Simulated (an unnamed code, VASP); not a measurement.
## ZrS2 in two plane-wave programs

Wanted: the spread between two codes on one cell, functional and k mesh.

Program: the unnamed code. Level of theory: plane waves, with VASP 6.6.1 beside it; G0W0 gap at PBE. Results are calculated unless marked as measured.

In doubt: GW ran without a cut-off Coulomb interaction for the vacuum, so the values of those runs are not to be relied on.

## (1) Starting point

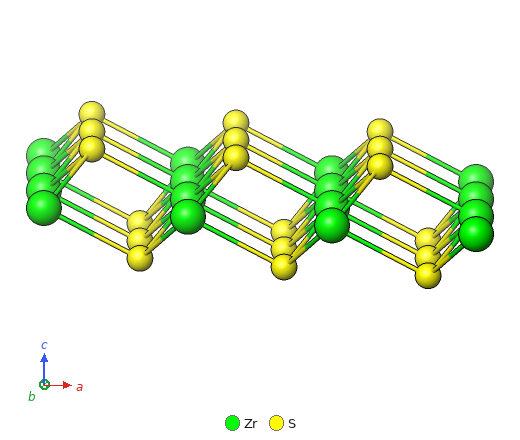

The starting structure, seen nearly edge on (zirconium green, sulfur yellow). 3×3×1 cells are drawn. Some periodic images of atoms are drawn too.

The cell holds 3 atoms: 1 Zr and 2 S. Its edges and angles: a = 4.083 Å, b = 4.083 Å, c = 12.500 Å, α = 90.0°, β = 90.0°, γ = 120.0°. Vacuum lies along c.

As a file:

```cif
data_structure
_symmetry_space_group_name_H-M 'P 1'
_symmetry_Int_Tables_number 1
_cell_length_a 4.0834
_cell_length_b 4.0834
_cell_length_c 12.5000
_cell_angle_alpha 90.000
_cell_angle_beta 90.000
_cell_angle_gamma 120.000
_cell_volume 180.50
loop_
_atom_site_label
_atom_site_type_symbol
_atom_site_fract_x
_atom_site_fract_y
_atom_site_fract_z
_atom_site_occupancy
Zr1 Zr 0.00000 0.00000 0.50000 1
S2 S 0.33333 0.66667 0.59928 1
S3 S 0.66667 0.33333 0.40072 1
```

## (2) VASP: G0W0 gap, PBE

Quasiparticle shifts depend on high empty states and on the cores, so they are the hardest test of two PAW sets.

Lines of VASP's logs that name or quote its potential files are left out.

INCAR

```
SYSTEM = ZrS2
PREC = Accurate
ENCUT = 370
ISMEAR = 0
SIGMA = 0.01
LREAL = .FALSE.
GGA = PE
NBANDS = 352
LASPH = .TRUE.
ALGO = EVGW0
NELMGW = 1
ENCUTGW = 90
NOMEGA = 48
PRECFOCK = Fast
NBANDSGW = 24
LWAVE = .FALSE.
LCHARG = .FALSE.
```

POSCAR

```
ZrS2
1.0
    4.0833875000      0.0000000000      0.0000000000
   -2.0416937500      3.5363173085      0.0000000000
    0.0000000000      0.0000000000     12.5000000000
Zr S
1 2
Direct
    0.0000000000      0.0000000000      0.5000000000
    0.3333333333      0.6666666667      0.5992809617
    0.6666666667      0.3333333333      0.4007190383
```

KPOINTS

```
Automatic mesh
0
Gamma
9 9 1
0 0 0
```

Potentials, in the order of the species: Zr_sv_GW and S_GW (PBE family, release 64).

Launch:

```console
mpirun -np 8 vasp_std
```

Numbers of over 12 decimals in the logs are rounded to 6 here.

The log of the run:

```text
[banner, memory and clock lines left out]
running    8 mpi-ranks, on    1 nodes
 distrk:  each k-point on    8 cores,    1 groups
 distr:  one band on    1 cores,    8 groups

 POSCAR found type information on POSCAR ZrS
 POSCAR found :  2 types and       3 ions
|                                                                             |
|           W    W    AA    RRRRR   N    N  II  N    N   GGGG   !!!           |
|           W    W   A  A   R    R  NN   N  II  NN   N  G    G  !!!           |
|           W    W  A    A  R    R  N N  N  II  N N  N  G       !!!           |
|           W WW W  AAAAAA  RRRRR   N  N N  II  N  N N  G  GGG   !            |
|           WW  WW  A    A  R   R   N   NN  II  N   NN  G    G                |
|           W    W  A    A  R    R  N    N  II  N    N   GGGG   !!!           |
|                                                                             |
|     For optimal performance we recommend to set                             |
|       NCORE = 2 up to number-of-cores-per-socket                            |
|     NCORE specifies how many cores store one orbital (NPAR=cpu/NCORE).      |
|     This setting can greatly improve the performance of VASP for DFT.       |
|     The default, NCORE=1 might be grossly inefficient on modern             |
|     multi-core architectures or massively parallel machines. Do your [...]  |
|     Unfortunately you need to use the default for GW and RPA                |
|     calculations (for HF NCORE is supported but not extensively tested      |
|     yet).                                                                   |
|                                                                             |

|                                                                             |
|           W    W    AA    RRRRR   N    N  II  N    N   GGGG   !!!           |
|           W    W   A  A   R    R  NN   N  II  NN   N  G    G  !!!           |
|           W    W  A    A  R    R  N N  N  II  N N  N  G       !!!           |
|           W WW W  AAAAAA  RRRRR   N  N N  II  N  N N  G  GGG   !            |
|           WW  WW  A    A  R   R   N   NN  II  N   NN  G    G                |
|           W    W  A    A  R    R  N    N  II  N    N   GGGG   !!!           |
|                                                                             |
|     The default for ENCUTGWSOFT is different in this version of VASP.       |
|     please manually set ENCUTGWSOFT =90 in the INCAR file.                  |
|                                                                             |

 LDA part: xc-table for (Slater+PW92), standard interpolation
 found WAVECAR, reading the header
 POSCAR, INCAR and KPOINTS ok, starting setup
 FFT: planning ... GRIDC
 FFT: planning ... GRID_SOFT
 FFT: planning ... GRID
 reading WAVECAR
 the WAVECAR file was read successfully
 initial charge from wavefunction

 The Fermi energy was updated, please check that it is located mid-gap
 values below the HOMO (VB) or above the LUMO (CB) will cause erroneous energies
 E-fermi :  -1.5507

 calculate exact exchange contribution
 the WAVEDER file was read successfully
|                                                                             |
|           W    W    AA    RRRRR   N    N  II  N    N   GGGG   !!!           |
|           W    W   A  A   R    R  NN   N  II  NN   N  G    G  !!!           |
|           W    W  A    A  R    R  N N  N  II  N N  N  G       !!!           |
|           W WW W  AAAAAA  RRRRR   N  N N  II  N  N N  G  GGG   !            |
|           WW  WW  A    A  R   R   N   NN  II  N   NN  G    G                |
|           W    W  A    A  R    R  N    N  II  N    N   GGGG   !!!           |
|                                                                             |
|     Automatic setting of frequency mesh for GW failed. Frequency mesh       |
|     properly not suitable for determining QP energies. Consider             |
|     increasing number of kpoints.                                           |
|                                                                             |

energies w=
    0.000    0.000    0.726    0.000    1.449    0.000    2.167    0.000
    2.877    0.000    3.576    0.000    4.265    0.000    4.941    0.000
    5.605    0.000    6.257    0.000    6.898    0.000    7.528    0.000
    8.149    0.000    8.762    0.000    9.369    0.000    9.973    0.000
   10.575    0.000   11.178    0.000   11.784    0.000   12.396    0.000
   13.017    0.000   13.651    0.000   14.299    0.000   14.968    0.000
   15.660    0.000   16.381    0.000   17.137    0.000   17.934    0.000
   18.781    0.000   19.687    0.000   20.662    0.000   21.720    0.000
   22.880    0.000   24.160    0.000   25.588    0.000   27.198    0.000
   29.034    0.000   31.154    0.000   33.638    0.000   36.597    0.000
   40.190    0.000   44.649    0.000   50.338    0.000   57.846    0.000
   68.205    0.000   83.392    0.000  107.743    0.000  152.958    0.000
 responsefunction array rank=     368
 LDA part: xc-table for (Slater+PW92), standard interpolation

 allocating   6 responsefunctions rank=   368
 shmem allocating  48 responsefunctions rank=   368
 response function shared by NCSHMEM nodes    1
 Doing            6  frequencies on each core in blocks of           48
NQ=   1    0.0000    0.0000    0.0000,
|.........|.........|.........|.........|.........|.........|.........|.........
 performed        863000 updates of chi_q(r,r)
 total number of BLAS operations        841.61 Gflops
NQ=   2    0.1111    0.0000    0.0000,
|.........|.........|.........|.........|.........|.........|.........|.........
 performed       2588000 updates of chi_q(r,r)
 total number of BLAS operations       2484.54 Gflops
NQ=   3    0.2222   -0.0000    0.0000,
|.........|.........|.........|.........|.........|.........|.........|.........
 performed       4313000 updates of chi_q(r,r)
 total number of BLAS operations       4108.48 Gflops
NQ=   4    0.3333   -0.0000    0.0000,
|.........|.........|.........|.........|.........|.........|.........|.........
 performed       6038000 updates of chi_q(r,r)
 total number of BLAS operations       5818.76 Gflops
NQ=   5    0.4444   -0.0000    0.0000,
|.........|.........|.........|.........|.........|.........|.........|.........
 performed       7763000 updates of chi_q(r,r)
 total number of BLAS operations       7587.84 Gflops
NQ=   6    0.1111    0.1111    0.0000,
|.........|.........|.........|.........|.........|.........|.........|.........
 performed       9488000 updates of chi_q(r,r)
 total number of BLAS operations       9211.78 Gflops
NQ=   7    0.2222    0.1111    0.0000,
|.........|.........|.........|.........|.........|.........|.........|.........
 performed      11517000 updates of chi_q(r,r)
 total number of BLAS operations      11121.97 Gflops
NQ=   8    0.3333    0.1111    0.0000,
|.........|.........|.........|.........|.........|.........|.........|.........
 performed      13546000 updates of chi_q(r,r)
 total number of BLAS operations      13145.15 Gflops
NQ=   9    0.4444    0.1111    0.0000,
|.........|.........|.........|.........|.........|.........|.........|.........
 performed      15271000 updates of chi_q(r,r)
 total number of BLAS operations      14855.43 Gflops
NQ=  10    0.2222    0.2222    0.0000,
|.........|.........|.........|.........|.........|.........|.........|.........
 performed      16996000 updates of chi_q(r,r)
 total number of BLAS operations      16575.44 Gflops
NQ=  11    0.3333    0.2222    0.0000,
|.........|.........|.........|.........|.........|.........|.........|.........
 performed      19025000 updates of chi_q(r,r)
 total number of BLAS operations      18621.62 Gflops
NQ=  12    0.3333    0.3333    0.0000,
|.........|.........|.........|.........|.........|.........|.........|.........
 performed      20074000 updates of chi_q(r,r)
 total number of BLAS operations      19728.03 Gflops
 resolving degeneracies of screened two electron integrals

 calculate QP shifts <psi_nk| G(iteration)W_0 |psi_nk>: iteration 1
 entering main loop
```

OUTCAR, selected parts (step 2):

```text
ion  position               nearest neighbor table
   1  0.000  0.000  0.500-
   2  0.333  0.667  0.599-
   3  0.667  0.333  0.401-

  LATTYP: Found a hexagonal cell.
 ALAT       =     4.0833875000
 C/A-ratio  =     3.0611838823

 Subroutine GETGRP returns: Found 12 space group operations
 (whereof 12 operations were pure point group operations)

The static configuration has the point symmetry D_3d.

 Found     12 irreducible k-points:

   k-points           NKPTS =     12   k-points in BZ     NKDIM =     81   number of bands    NBANDS=    352

   dimension x,y,z NGX =    28 NGY =   28 NGZ =   80
   dimension x,y,z NGXF=    56 NGYF=   56 NGZF=  160

   ENCUT  =  370.0 eV  27.19 Ry    5.21 a.u.   6.40  6.40 19.61*2*pi/ulx,y,z

   NELECT =      24.0000    total number of electrons

  energy-cutoff  :      370.00
  volume of cell :      180.50
      direct lattice vectors                 reciprocal lattice vectors
     4.083387500  0.000000000  0.000000000     0.244894711  0.141390027  0.000000000
    -2.041693750  3.536317309  0.000000000     0.000000000  0.282780054  0.000000000
     0.000000000  0.000000000 12.500000000     0.000000000  0.000000000  0.080000000

 k-points in reciprocal lattice and weights: Automatic mesh
   0.00000000  0.00000000  0.00000000       0.012
   0.11111111  0.00000000  0.00000000       0.074
   0.22222222 -0.00000000  0.00000000       0.074
   0.33333333 -0.00000000  0.00000000       0.074
   0.44444444 -0.00000000  0.00000000       0.074
   0.11111111  0.11111111  0.00000000       0.074
   0.22222222  0.11111111  0.00000000       0.148
   0.33333333  0.11111111  0.00000000       0.148
   0.44444444  0.11111111  0.00000000       0.074
   0.22222222  0.22222222  0.00000000       0.074
   0.33333333  0.22222222  0.00000000       0.148
   0.33333333  0.33333333  0.00000000       0.025

 E-fermi :  -1.5507

 QP shifts <psi_nk| G(iteration)W_0 |psi_nk>: iteration 1
 for sc-GW calculations column KS-energies equals QP-energies in previous step
 and V_xc(KS)=  KS-energies - (<T + V_ion + V_H > + <T+V_H+V_ion>^1  + <V_x>^1)
 k-point   1 :       0.0000    0.0000    0.0000
  band No.  KS-energies  QP-energies   sigma(KS)   V_xc(KS)     V^pw_x(r,r')   Z            occupation Imag(sigma)
    ...
      9      -5.0621      -5.8286     -12.9443     -11.8753     -15.5171       0.7170       2.0000       0.6238
     10      -2.5839      -3.2870     -12.8819     -11.9116     -14.6050       0.7246       2.0000       0.3251
     11      -2.5452      -3.1585     -14.1275     -13.2895     -15.6316       0.7319       2.0000       0.2525
     12      -2.5452      -3.1585     -14.1275     -13.2895     -15.6316       0.7319       2.0000       0.2525
     13      -0.8448       0.0258     -12.3117     -13.5043      -8.0245       0.7300       0.0000      -0.3445
     14      -0.8448       0.0258     -12.3117     -13.5043      -8.0245       0.7300       0.0000      -0.3445
     15       0.3632       1.1957     -11.7963     -12.9570      -7.0544       0.7172       0.0000      -0.4770
     16       2.9332       4.0124     -13.4720     -14.9535      -9.1486       0.7285       0.0000      -0.4939
    ...

 k-point   2 :       0.1111    0.0000    0.0000
  band No.  KS-energies  QP-energies   sigma(KS)   V_xc(KS)     V^pw_x(r,r')   Z            occupation Imag(sigma)
    ...
      9      -4.9871      -5.7474     -12.9987     -11.9409     -15.5399       0.7188       2.0000       0.6082
     10      -3.0647      -3.6998     -13.6964     -12.8272     -15.1850       0.7306       2.0000       0.2821
     11      -2.7830      -3.3807     -13.9898     -13.1735     -15.3952       0.7322       2.0000       0.2567
     12      -2.4440      -3.1099     -13.1816     -12.2633     -14.8295       0.7251       2.0000       0.3051
     13      -0.6733       0.1677     -12.2565     -13.4097      -8.0789       0.7293       0.0000      -0.3464
     14      -0.5639       0.2917     -12.4946     -13.6745      -8.2099       0.7251       0.0000      -0.3610
     15       0.4719       1.3310     -12.2077     -13.4136      -7.4423       0.7124       0.0000      -0.4950
     16       2.2895       3.1931     -11.8679     -13.0822      -7.9249       0.7441       0.0000      -0.3996
    ...

 k-point   3 :       0.2222   -0.0000    0.0000
  band No.  KS-energies  QP-energies   sigma(KS)   V_xc(KS)     V^pw_x(r,r')   Z            occupation Imag(sigma)
    ...
      9      -4.8748      -5.6191     -13.2326     -12.1973     -15.7273       0.7189       2.0000       0.5660
     10      -3.8011      -4.5068     -13.2311     -12.2556     -15.0316       0.7235       2.0000       0.3670
     11      -3.1949      -3.8179     -13.8638     -13.0075     -15.3863       0.7276       2.0000       0.2873
     12      -2.2795      -2.9009     -13.5843     -12.7274     -15.1502       0.7252       2.0000       0.2841
     13      -0.5368       0.2799     -11.9832     -13.1048      -7.8508       0.7282       0.0000      -0.3521
     14      -0.1020       0.7832     -12.7414     -13.9738      -8.1268       0.7182       0.0000      -0.4194
     15       0.5343       1.4453     -12.7497     -14.0355      -7.8726       0.7086       0.0000      -0.5140
     16       1.7618       2.6492     -11.6496     -12.8358      -7.7698       0.7482       0.0000      -0.3561
    ...

 k-point   4 :       0.3333   -0.0000    0.0000
  band No.  KS-energies  QP-energies   sigma(KS)   V_xc(KS)     V^pw_x(r,r')   Z            occupation Imag(sigma)
    ...
      9      -4.6839      -5.3198     -14.1166     -13.2246     -16.4107       0.7129       2.0000       0.4539
     10      -3.8492      -4.5511     -13.1160     -12.1376     -15.0741       0.7174       2.0000       0.4128
     11      -3.5151      -4.1938     -13.8187     -12.8844     -15.5879       0.7265       2.0000       0.3211
     12      -2.4737      -3.1022     -13.5930     -12.7234     -15.2038       0.7226       2.0000       0.2964
     13      -0.5015       0.3095     -11.8713     -12.9876      -7.7658       0.7265       0.0000      -0.3554
     14       0.1201       1.0570     -12.9245     -14.2371      -7.9518       0.7138       0.0000      -0.4551
     15       0.2928       1.2364     -12.8966     -14.2244      -7.9771       0.7107       0.0000      -0.4827
     16       1.9321       2.8913     -12.3647     -13.6614      -8.2802       0.7398       0.0000      -0.3867
    ...

[... 4 further parts left out ...]
```

## A fault in the set-up: too few frequencies

One thing was left open. The log of VASP's run of step 2 says:

```text
 -----------------------------------------------------------------------------
|                                                                             |
|           W    W    AA    RRRRR   N    N  II  N    N   GGGG   !!!           |
|           W    W   A  A   R    R  NN   N  II  NN   N  G    G  !!!           |
|           W    W  A    A  R    R  N N  N  II  N N  N  G       !!!           |
|           W WW W  AAAAAA  RRRRR   N  N N  II  N  N N  G  GGG   !            |
|           WW  WW  A    A  R   R   N   NN  II  N   NN  G    G                |
|           W    W  A    A  R    R  N    N  II  N    N   GGGG   !!!           |
|                                                                             |
|     Automatic setting of frequency mesh for GW failed. Frequency mesh       |
|     properly not suitable for determining QP energies. Consider             |
|     increasing number of kpoints.                                           |
|                                                                             |
 -----------------------------------------------------------------------------
```

The input set NOMEGA = 48 and nothing else about the grid, which reaches 153 eV with a spacing of 0.60 eV near 10 eV. Its first step, 0.73 eV, is too large beside a starting gap of 1.41 eV. The warning suggests more k points, but the grid itself can be refined on the same mesh. A coarse grid also brings a wide broadening, because the default CSHIFT goes as OMEGAMAX/NOMEGA, and that shifts the quasiparticle levels.

The cure is more frequencies, with the end of the grid's dense part (OMEGAMAX) set by hand. CSHIFT is fixed as well, or the broadening would change with every grid. After a fresh ground state and empty bands, the GW step runs with these changes:

```diff
-NOMEGA = 48
+NOMEGA = 384
+MAXMEM = 1400
+OMEGAMAX = 30
+CSHIFT = 0.2
```

MAXMEM only caps each rank's memory. Started by `mpirun -np 16 vasp_std`, it gives these band edges in OUTCAR:

```text
 k-point   6 :       0.1111    0.1111    0.0000
  band No.  KS-energies  QP-energies   sigma(KS)   V_xc(KS)     V^pw_x(r,r')   Z            occupation Imag(sigma)
    ...
     12      -2.2567      -2.7853     -13.4387     -12.6846     -15.1833       0.7010       2.0000       0.0460
    ...
 k-point   1 :       0.0000    0.0000    0.0000
  band No.  KS-energies  QP-energies   sigma(KS)   V_xc(KS)     V^pw_x(r,r')   Z            occupation Imag(sigma)
    ...
     13      -0.8447      -0.1073     -12.4670     -13.5041      -8.0245       0.7111       0.0000      -0.0766
```

The series that tests it:

| run | NOMEGA | OMEGAMAX (eV) | CSHIFT (eV) | spacing near 10 eV (eV) | grid warning | gap (eV) |
| --- | --- | --- | --- | --- | --- | --- |
| first run | 48 | default | default | 0.60 | yes | 2.917 |
| the same again | 48 | default | default | 0.60 | yes | 2.917 |
| test | 192 | 30 | 0.4 | 0.29 | no | 2.702 |
| test | 192 | 30 | 0.2 | 0.29 | no | 2.672 |
| rerun | 384 | 30 | 0.2 | 0.14 | no | 2.678 |

Doubling the grid from 192 to 384 points moves the gap by 6 meV, and the warning is gone. Halving the broadening from 0.4 to 0.2 eV moves it by 30 meV. That leaves about 0.03 eV of doubt from the frequency integration. The first run was on 8 MPI ranks of Intel Xeon Platinum 8488C (Sapphire Rapids), shared host. The new runs used another build of VASP 6.6.1, on 16 MPI ranks of AMD EPYC (Zen 5) in a virtual machine, shared host.

The quasiparticle gap on this mesh is 2.68 eV, not 2.92 eV: the first grid put it 0.24 eV (9 %) too high. The smallest direct gap goes from 3.18 to 2.94 eV. Any other number that rests on VASP's first quasiparticle levels is still that of the coarse grid. Convergence in the bands, the response cutoff and the k mesh is a separate matter, which this test doesn't settle.

(Part 1 of 2 ends here.)

[Lines on the potential files, build, host, timing and source positions are cut from VASP's logs without a mark.]

[Logs are printed without paths, hosts, clocks, repeated set-up lines and the standing remarks that a program may print on its own settings, such as how far it seeks lower states.]

[Hosts, paths, dates, database ids (printed as entryN), source tags and the programs' standing remarks are cut or masked in the printed files.]
